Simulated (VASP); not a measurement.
Workfunction calculation, with input and output: GaP (part 2 of 2)

GaP (slab, 16 atoms in the cell); Kohn-Sham DFT of a periodic cell, PBEsol, VASP PAW PBE potentials, recommended, no spin polarisation (VASP 6.6.1); cutoff 520 eV, 4×6×1 k-mesh, Gaussian smearing of 0.05 eV. The structure derives from an entry of the Crystallography Open Database.

Geometry of the input (Å; fractional positions):
```
5.4505  0.0000  0.0000
0.0000  3.8541  0.0000
0.0000  0.0000  18.4893
Ga 0.5000  0.5000  0.1352
Ga 0.0000  1.0000  0.2394
Ga 0.5000  0.5000  0.3437
Ga 0.0000  1.0000  0.4479
Ga 0.5000  0.5000  0.5521
Ga 0.0000  0.0000  0.6563
Ga 0.5000  0.5000  0.7606
Ga 0.0000  1.0000  0.8648
P  0.7500  0.0000  0.1352
P  0.2500  0.5000  0.2394
P  0.7500  0.0000  0.3437
P  0.2500  0.5000  0.4479
P  0.7500  1.0000  0.5521
P  0.2500  0.5000  0.6563
P  0.7500  0.0000  0.7606
P  0.2500  0.5000  0.8648
```

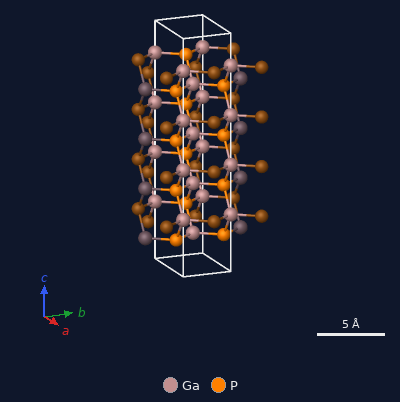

Figure 1. The structure as given in the input (ball-and-stick view of the cell of the calculation, seen slightly off an axis; neighbours outside the cell are drawn fainter). An atom can appear more than once, as a periodic image.

Parts of OUTCAR, continued:
```
 k-point     2 :       0.2500    0.0000    0.0000
  band No.  band energies     occupation
      1     -11.7913      2.00000
      2     -11.7912      2.00000
      3     -11.7837      2.00000
      4     -11.7835      2.00000
      5     -11.7412      2.00000
      6     -11.7286      2.00000
      7     -11.7171      2.00000
      8     -11.7171      2.00000
      9     -11.7132      2.00000
     10     -11.7045      2.00000
     11     -11.6648      2.00000
     12     -11.6464      2.00000
     13     -11.6418      2.00000
     14     -11.6408      2.00000
     15     -11.6375      2.00000
     16     -11.6349      2.00000
     17     -11.6179      2.00000
     18     -11.6066      2.00000
     19     -11.6011      2.00000
     20     -11.6006      2.00000
     21     -11.6002      2.00000
     22     -11.5873      2.00000
     23     -11.5857      2.00000
     24     -11.5810      2.00000
     25     -11.5651      2.00000
     26     -11.5624      2.00000
     27     -11.5598      2.00000
     28     -11.5588      2.00000
     29     -11.5381      2.00000
     30     -11.5313      2.00000
     31     -11.5257      2.00000
     32     -11.5251      2.00000
     33     -11.5224      2.00000
     34     -11.5167      2.00000
     35     -11.4905      2.00000
     36     -11.4905      2.00000
     37     -11.4362      2.00000
     38     -11.4361      2.00000
     39     -11.4351      2.00000
     40     -11.4351      2.00000
     41      -9.2077      2.00000
     42      -8.8322      2.00000
     43      -8.3064      2.00000
     44      -7.6777      2.00000
     45      -7.3484      2.00000
     46      -7.2443      2.00000
     47      -6.9095      2.00000
     48      -6.8523      2.00000
     49      -3.3288      2.00000
     50      -3.3165      2.00000
     51      -2.8309      2.00000
     52      -2.8205      2.00000
     53      -2.3438      2.00000
     54      -1.3272      2.00000
     55      -0.1904      2.00000
     56      -0.0908      2.00000
     57      -0.0772      2.00000
     58       0.4478      2.00000
     59       0.5718      2.00000
     60       0.8606      2.00000
     61       0.8701      2.00000
     62       0.9457      2.00000
     63       1.2636      2.00000
     64       1.5900      2.00000
     65       1.7233      2.00000
     66       2.0242      2.00000
     67       2.1048      2.00000
     68       2.2461      2.00000
     69       2.4576      2.00000
     70       2.4579      2.00000
     71       2.7103      2.00000
     72       2.8399      2.00000
     73       3.9874      0.00000
     74       4.0081      0.00000
     75       4.8704      0.00000
     76       5.2320      0.00000
     77       5.2941      0.00000
     78       5.3140      0.00000
     79       5.6225      0.00000
     80       5.7563      0.00000
     81       5.8717      0.00000
     82       6.1555      0.00000
     83       6.2613      0.00000
     84       6.7770      0.00000

 k-point     3 :       0.5000    0.0000    0.0000
  band No.  band energies     occupation
      1     -11.7918      2.00000
      2     -11.7918      2.00000
      3     -11.7832      2.00000
      4     -11.7832      2.00000
      5     -11.7242      2.00000
      6     -11.7242      2.00000
      7     -11.7172      2.00000
      8     -11.7172      2.00000
      9     -11.7147      2.00000
     10     -11.7147      2.00000
     11     -11.6635      2.00000
     12     -11.6635      2.00000
     13     -11.6389      2.00000
     14     -11.6389      2.00000
     15     -11.6339      2.00000
     16     -11.6339      2.00000
     17     -11.6128      2.00000
     18     -11.6128      2.00000
     19     -11.6027      2.00000
     20     -11.6027      2.00000
     21     -11.5997      2.00000
     22     -11.5997      2.00000
     23     -11.5826      2.00000
     24     -11.5826      2.00000
     25     -11.5636      2.00000
     26     -11.5636      2.00000
     27     -11.5631      2.00000
     28     -11.5631      2.00000
     29     -11.5359      2.00000
     30     -11.5359      2.00000
     31     -11.5253      2.00000
     32     -11.5253      2.00000
     33     -11.5193      2.00000
     34     -11.5193      2.00000
     35     -11.4910      2.00000
     36     -11.4910      2.00000
     37     -11.4354      2.00000
     38     -11.4354      2.00000
     39     -11.4345      2.00000
     40     -11.4345      2.00000
     41      -8.4560      2.00000
     42      -8.4560      2.00000
     43      -8.1309      2.00000
     44      -8.1309      2.00000
     45      -7.7539      2.00000
     46      -7.7539      2.00000
     47      -7.1575      2.00000
     48      -7.1575      2.00000
     49      -3.4418      2.00000
     50      -3.4418      2.00000
     51      -2.5718      2.00000
     52      -2.5718      2.00000
     53      -1.5719      2.00000
     54      -1.5719      2.00000
     55      -0.8282      2.00000
     56      -0.8282      2.00000
     57       1.1992      2.00000
     58       1.1992      2.00000
     59       1.2847      2.00000
     60       1.2847      2.00000
     61       1.3119      2.00000
     62       1.3119      2.00000
     63       1.4943      2.00000
     64       1.4943      2.00000
     65       1.5853      2.00000
     66       1.5853      2.00000
     67       1.6878      2.00000
     68       1.6878      2.00000
     69       2.1503      2.00000
     70       2.1503      2.00000
     71       2.6420      2.00000
     72       2.6420      2.00000
     73       3.7166      0.00000
     74       3.7166      0.00000
     75       4.9287      0.00000
     76       4.9287      0.00000
     77       5.4627      0.00000
     78       5.4627      0.00000
     79       5.7267      0.00000
     80       5.7267      0.00000
     81       6.0514      0.00000
     82       6.0514      0.00000
     83       6.8892      0.00000
     84       6.8892      0.00000

 k-point     4 :       0.0000    0.1667    0.0000
  band No.  band energies     occupation
      1     -11.7909      2.00000
      2     -11.7907      2.00000
      3     -11.7786      2.00000
      4     -11.7783      2.00000
      5     -11.7458      2.00000
      6     -11.7341      2.00000
      7     -11.7281      2.00000
      8     -11.7267      2.00000
      9     -11.7155      2.00000
     10     -11.7055      2.00000
     11     -11.6760      2.00000
     12     -11.6581      2.00000
     13     -11.6334      2.00000
     14     -11.6320      2.00000
     15     -11.6309      2.00000
     16     -11.6215      2.00000
     17     -11.6074      2.00000
     18     -11.6062      2.00000
     19     -11.6049      2.00000
     20     -11.6042      2.00000
     21     -11.5896      2.00000
     22     -11.5889      2.00000
     23     -11.5778      2.00000
     24     -11.5778      2.00000
     25     -11.5716      2.00000
     26     -11.5692      2.00000
     27     -11.5479      2.00000
     28     -11.5449      2.00000
     29     -11.5396      2.00000
     30     -11.5273      2.00000
     31     -11.5271      2.00000
     32     -11.5209      2.00000
     33     -11.5192      2.00000
     34     -11.5159      2.00000
     35     -11.4960      2.00000
     36     -11.4959      2.00000
     37     -11.4396      2.00000
     38     -11.4396      2.00000
     39     -11.4336      2.00000
     40     -11.4335      2.00000
     41      -9.2356      2.00000
     42      -8.8500      2.00000
     43      -8.2965      2.00000
     44      -7.5920      2.00000
     45      -6.9122      2.00000
     46      -6.5835      2.00000
     47      -6.3429      2.00000
     48      -6.3244      2.00000
     49      -3.7514      2.00000
     50      -3.6050      2.00000
     51      -3.3064      2.00000
     52      -2.7429      2.00000
     53      -1.8199      2.00000
     54      -0.7269      2.00000
     55      -0.7110      2.00000
     56      -0.5826      2.00000
     57      -0.5359      2.00000
     58      -0.2070      2.00000
     59      -0.0463      2.00000
     60       0.0801      2.00000
     61       0.2502      2.00000
     62       0.5860      2.00000
     63       0.6764      2.00000
     64       0.7969      2.00000
     65       1.1669      2.00000
     66       1.2595      2.00000
     67       1.3425      2.00000
     68       1.6617      2.00000
     69       1.8903      2.00000
     70       2.0514      2.00000
     71       2.6547      2.00000
     72       2.8299      2.00000
     73       3.9841      0.00000
     74       4.2425      0.00000
     75       5.5460      0.00000
     76       5.7282      0.00000
     77       5.9514      0.00000
     78       6.3258      0.00000
     79       6.4421      0.00000
     80       6.4800      0.00000
     81       6.5720      0.00000
     82       6.6523      0.00000
     83       6.8407      0.00000
     84       6.8999      0.00000

 k-point     5 :       0.2500    0.1667    0.0000
  band No.  band energies     occupation
      1     -11.7907      2.00000
      2     -11.7906      2.00000
      3     -11.7783      2.00000
      4     -11.7782      2.00000
      5     -11.7380      2.00000
      6     -11.7308      2.00000
      7     -11.7275      2.00000
      8     -11.7261      2.00000
      9     -11.7157      2.00000
     10     -11.7065      2.00000
     11     -11.6740      2.00000
     12     -11.6609      2.00000
     13     -11.6329      2.00000
     14     -11.6322      2.00000
     15     -11.6298      2.00000
     16     -11.6271      2.00000
     17     -11.6111      2.00000
     18     -11.6073      2.00000
     19     -11.6057      2.00000
     20     -11.6052      2.00000
     21     -11.5947      2.00000
     22     -11.5913      2.00000
     23     -11.5807      2.00000
     24     -11.5787      2.00000
     25     -11.5703      2.00000
     26     -11.5682      2.00000
     27     -11.5506      2.00000
     28     -11.5493      2.00000
     29     -11.5370      2.00000
     30     -11.5291      2.00000
     31     -11.5270      2.00000
     32     -11.5224      2.00000
     33     -11.5212      2.00000
     34     -11.5175      2.00000
     35     -11.4969      2.00000
     36     -11.4968      2.00000
     37     -11.4391      2.00000
     38     -11.4391      2.00000
     39     -11.4328      2.00000
     40     -11.4328      2.00000
     41      -8.9781      2.00000
     42      -8.6081      2.00000
     43      -8.0907      2.00000
     44      -7.4762      2.00000
     45      -7.2184      2.00000
     46      -7.0875      2.00000
     47      -6.7314      2.00000
     48      -6.6816      2.00000
     49      -3.2994      2.00000
     50      -3.2865      2.00000
     51      -2.9631      2.00000
     52      -2.8686      2.00000
     53      -2.3729      2.00000
     54      -1.3988      2.00000
     55      -0.4855      2.00000
     56      -0.4571      2.00000
     57      -0.4539      2.00000
     58      -0.0714      2.00000
     59      -0.0298      2.00000
     60       0.1508      2.00000
     61       0.5696      2.00000
     62       0.6137      2.00000
     63       0.8309      2.00000
     64       0.9383      2.00000
     65       1.0695      2.00000
     66       1.2036      2.00000
     67       1.3875      2.00000
     68       1.5242      2.00000
     69       1.9941      2.00000
     70       2.1998      2.00000
     71       2.7489      2.00000
     72       2.9086      2.00000
     73       3.9596      0.00000
     74       4.0386      0.00000
     75       5.7749      0.00000
     76       5.8405      0.00000
     77       5.8581      0.00000
     78       6.0024      0.00000
     79       6.5467      0.00000
     80       6.5589      0.00000
     81       6.7167      0.00000
     82       6.8620      0.00000
     83       7.0627      0.00000
     84       7.1551      0.00000

 [... the levels of 6 k-points are left out ...]

 k-point    12 :       0.5000    0.5000    0.0000
  band No.  band energies     occupation
      1     -11.7880      2.00000
      2     -11.7880      2.00000
      3     -11.7650      2.00000
      4     -11.7650      2.00000
      5     -11.7529      2.00000
      6     -11.7529      2.00000
      7     -11.7361      2.00000
      8     -11.7361      2.00000
      9     -11.7298      2.00000
     10     -11.7298      2.00000
     11     -11.6790      2.00000
     12     -11.6790      2.00000
     13     -11.6260      2.00000
     14     -11.6260      2.00000
     15     -11.6240      2.00000
     16     -11.6240      2.00000
     17     -11.6038      2.00000
     18     -11.6038      2.00000
     19     -11.6009      2.00000
     20     -11.6009      2.00000
     21     -11.5882      2.00000
     22     -11.5882      2.00000
     23     -11.5838      2.00000
     24     -11.5838      2.00000
     25     -11.5666      2.00000
     26     -11.5666      2.00000
     27     -11.5357      2.00000
     28     -11.5357      2.00000
     29     -11.5325      2.00000
     30     -11.5325      2.00000
     31     -11.5221      2.00000
     32     -11.5221      2.00000
     33     -11.5197      2.00000
     34     -11.5197      2.00000
     35     -11.4987      2.00000
     36     -11.4987      2.00000
     37     -11.4502      2.00000
     38     -11.4502      2.00000
     39     -11.4193      2.00000
     40     -11.4193      2.00000
     41      -7.4207      2.00000
     42      -7.4207      2.00000
     43      -7.1060      2.00000
     44      -7.1060      2.00000
     45      -6.7408      2.00000
     46      -6.7408      2.00000
     47      -6.0393      2.00000
     48      -6.0393      2.00000
     49      -3.7017      2.00000
     50      -3.7017      2.00000
     51      -3.5938      2.00000
     52      -3.5938      2.00000
     53      -3.4572      2.00000
     54      -3.4572      2.00000
     55      -3.1769      2.00000
     56      -3.1769      2.00000
     57      -0.6545      2.00000
     58      -0.6545      2.00000
     59      -0.5273      2.00000
     60      -0.5273      2.00000
     61       0.0970      2.00000
     62       0.0970      2.00000
     63       0.3483      2.00000
     64       0.3483      2.00000
     65       0.9787      2.00000
     66       0.9787      2.00000
     67       1.2234      2.00000
     68       1.2234      2.00000
     69       1.6711      2.00000
     70       1.6711      2.00000
     71       2.6395      2.00000
     72       2.6395      2.00000
     73       3.5723      0.00000
     74       3.5723      0.00000
     75       5.4639      0.00000
     76       5.4639      0.00000
     77       6.3618      0.00000
     78       6.3618      0.00000
     79       7.0269      0.00000
     80       7.0269      0.00000
     81       7.2503      0.00000
     82       7.2503      0.00000
     83       7.4100      0.00000
     84       7.4102      0.00000
 [bands above 84 left out]

------------------------ aborting loop because EDIFF is reached ----------------------------------------

  FORCE on cell =-STRESS in cart. coord.  units (eV):
  Direction    XX          YY          ZZ          XY          YZ          ZX
  --------------------------------------------------------------------------------------
  -------------------------------------------------------------------------------------
  Total       -4.1715810     -3.8538965     -1.1039240      0.0000000      0.0000000      0.0000000
  in kB      -17.2081081    -15.8976336     -4.5537754      0.0000000      0.0000000      0.0000000
  external PRESSURE =     -12.5531724 kB  Pullay stress =       0.0000000 kB

 VOLUME and BASIS-vectors are now :
 -----------------------------------------------------------------------------
  energy-cutoff  :      520.00
  volume of cell :      388.40
      direct lattice vectors                 reciprocal lattice vectors
     5.450500000  0.000000000  0.000000000     0.183469406  0.000000000  0.000000000
     0.000000000  3.854085511  0.000000000     0.000000000  0.259464923  0.000000000
     0.000000000  0.000000000 18.489299285     0.000000000  0.000000000  0.054085338

 POSITION                                       TOTAL-FORCE (eV/Angst)
 -----------------------------------------------------------------------------------
      2.72525      1.92704      2.50000         1.292222      0.000000      1.443187
      0.00000      0.00000      4.42704        -0.314875      0.000000      0.190925
      2.72525      1.92704      6.35409         0.270636      0.000000      0.126349
      0.00000      0.00000      8.28113        -0.032910      0.000000     -0.009835
      2.72525      1.92704     10.20817        -0.032910      0.000000      0.009835
      0.00000      0.00000     12.13521         0.270636      0.000000     -0.126349
      2.72525      1.92704     14.06226        -0.314875      0.000000     -0.190925
      0.00000      0.00000     15.98930         1.292222      0.000000     -1.443187
      4.08788      0.00000      2.50000        -0.426881      0.000000     -1.307803
      1.36262      1.92704      4.42704        -0.683318      0.000000     -0.530319
      4.08788      0.00000      6.35409        -0.037267      0.000000      0.124994
      1.36262      1.92704      8.28113        -0.067607      0.000000     -0.102721
      4.08788      0.00000     10.20817        -0.067607      0.000000      0.102721
      1.36262      1.92704     12.13521        -0.037267      0.000000     -0.124994
      4.08788      0.00000     14.06226        -0.683318      0.000000      0.530319
      1.36262      1.92704     15.98930        -0.426881      0.000000      1.307803
 -----------------------------------------------------------------------------------
    total drift:                               -0.001342     -0.000000      0.000000

  FREE ENERGIE OF THE ION-ELECTRON SYSTEM (eV)
  ---------------------------------------------------
  free  energy   TOTEN  =       -75.6623715887 eV

  energy  without entropy=      -75.6623715887  energy(sigma->0) =      -75.66237159
```

CONTCAR:
```
GaP
   1.00000000000000
     5.4504999999999999    0.0000000000000000    0.0000000000000000
     0.0000000000000000    3.8540855110000001    0.0000000000000000
     0.0000000000000000    0.0000000000000000   18.4892992854999996
  Ga              P
     8     8
Direct
     0.5000000000000000    0.5000000000000000    0.1352133448000004
     0.0000000000000000    0.0000000000000000    0.2394381034999995
     0.5000000000000000    0.5000000000000000    0.3436628620999969
     0.0000000000000000    0.0000000000000000    0.4478876207000013
     0.5000000000000000    0.5000000000000000    0.5521123792999987
     0.0000000000000000    0.0000000000000000    0.6563371379000031
     0.5000000000000000    0.5000000000000000    0.7605618965000005
     0.0000000000000000    0.0000000000000000    0.8647866551999996
     0.7500000000000000    0.0000000000000000    0.1352133448000004
     0.2500000000000000    0.5000000000000000    0.2394381034999995
     0.7500000000000000    0.0000000000000000    0.3436628620999969
     0.2500000000000000    0.5000000000000000    0.4478876207000013
     0.7500000000000000    0.0000000000000000    0.5521123792999987
     0.2500000000000000    0.5000000000000000    0.6563371379000031
     0.7500000000000000    0.0000000000000000    0.7605618965000005
     0.2500000000000000    0.5000000000000000    0.8647866551999996

  0.00000000E+00  0.00000000E+00  0.00000000E+00
  0.00000000E+00  0.00000000E+00  0.00000000E+00
  0.00000000E+00  0.00000000E+00  0.00000000E+00
  0.00000000E+00  0.00000000E+00  0.00000000E+00
  0.00000000E+00  0.00000000E+00  0.00000000E+00
  0.00000000E+00  0.00000000E+00  0.00000000E+00
  0.00000000E+00  0.00000000E+00  0.00000000E+00
  0.00000000E+00  0.00000000E+00  0.00000000E+00
  0.00000000E+00  0.00000000E+00  0.00000000E+00
  0.00000000E+00  0.00000000E+00  0.00000000E+00
  0.00000000E+00  0.00000000E+00  0.00000000E+00
  0.00000000E+00  0.00000000E+00  0.00000000E+00
  0.00000000E+00  0.00000000E+00  0.00000000E+00
  0.00000000E+00  0.00000000E+00  0.00000000E+00
  0.00000000E+00  0.00000000E+00  0.00000000E+00
  0.00000000E+00  0.00000000E+00  0.00000000E+00
```

Key numbers:

| quantity | value |
| --- | --- |
| outcome | converged |
| electrons treated | 144 |
| free energy | −75.6624 eV |
| gap on the k-point mesh | 0.63 eV |
| largest force (length of the vector) | 1.937 eV/Å |
| hardware | 8 threads of Intel Xeon (Sapphire Rapids), 288 GiB of memory available, shared host |
| wall time | 3 min (CPU time 23 min) |
| peak memory | 0.58 GiB |

Checking the settings:

There is a warning in the output of the VASP run above:

```
The minimum charge density times volume of the cell along the axis
of the dipole correction is larger 1E-1, which could mean that your
workfunction is not accurate as there is no field free region in
your cell. Please consider either increasing the size of your cell
along the dipole correction (vacuum dimension) or perhaps
increasing the precision of your calculation.
```

The vacuum is too thin. The density hasn't died away where the dipole correction puts its step in the potential, so the correction isn't reliable.

The run was repeated with 8 Å more vacuum around the slab, and nothing else changed.

The warning no longer appears.

|  | first run | second run |
| --- | --- | --- |
| gap on the k mesh (eV) | 0.63 | 0.66 |
| energy per atom, σ → 0 (eV) | -4.7289 | -4.7266 |
| largest force on an atom (eV/Å) | 1.937 | 1.980 |

With the change the largest force rises by 0.043 eV/Å and the energy per atom rises by 0.0023 eV. As far as this setting goes, the second run's values are the better ones. The other settings are as before, and weren't tested. A separate warning, that VASP found no points to average the vacuum level over, does appear in the second run's output, so the level should be checked against the potential.

Both runs used VASP 6.6.1, the later one in a build with local bug fixes that don't change this comparison. The second took 25 min on one core of an Intel Xeon Platinum 8375C, on a shared host.

Launch command:

```sh
cat potpaw_PBE.64/Ga_d/POTCAR potpaw_PBE.64/P/POTCAR > POTCAR
mpirun -np 8 vasp_std > vasp.out
```
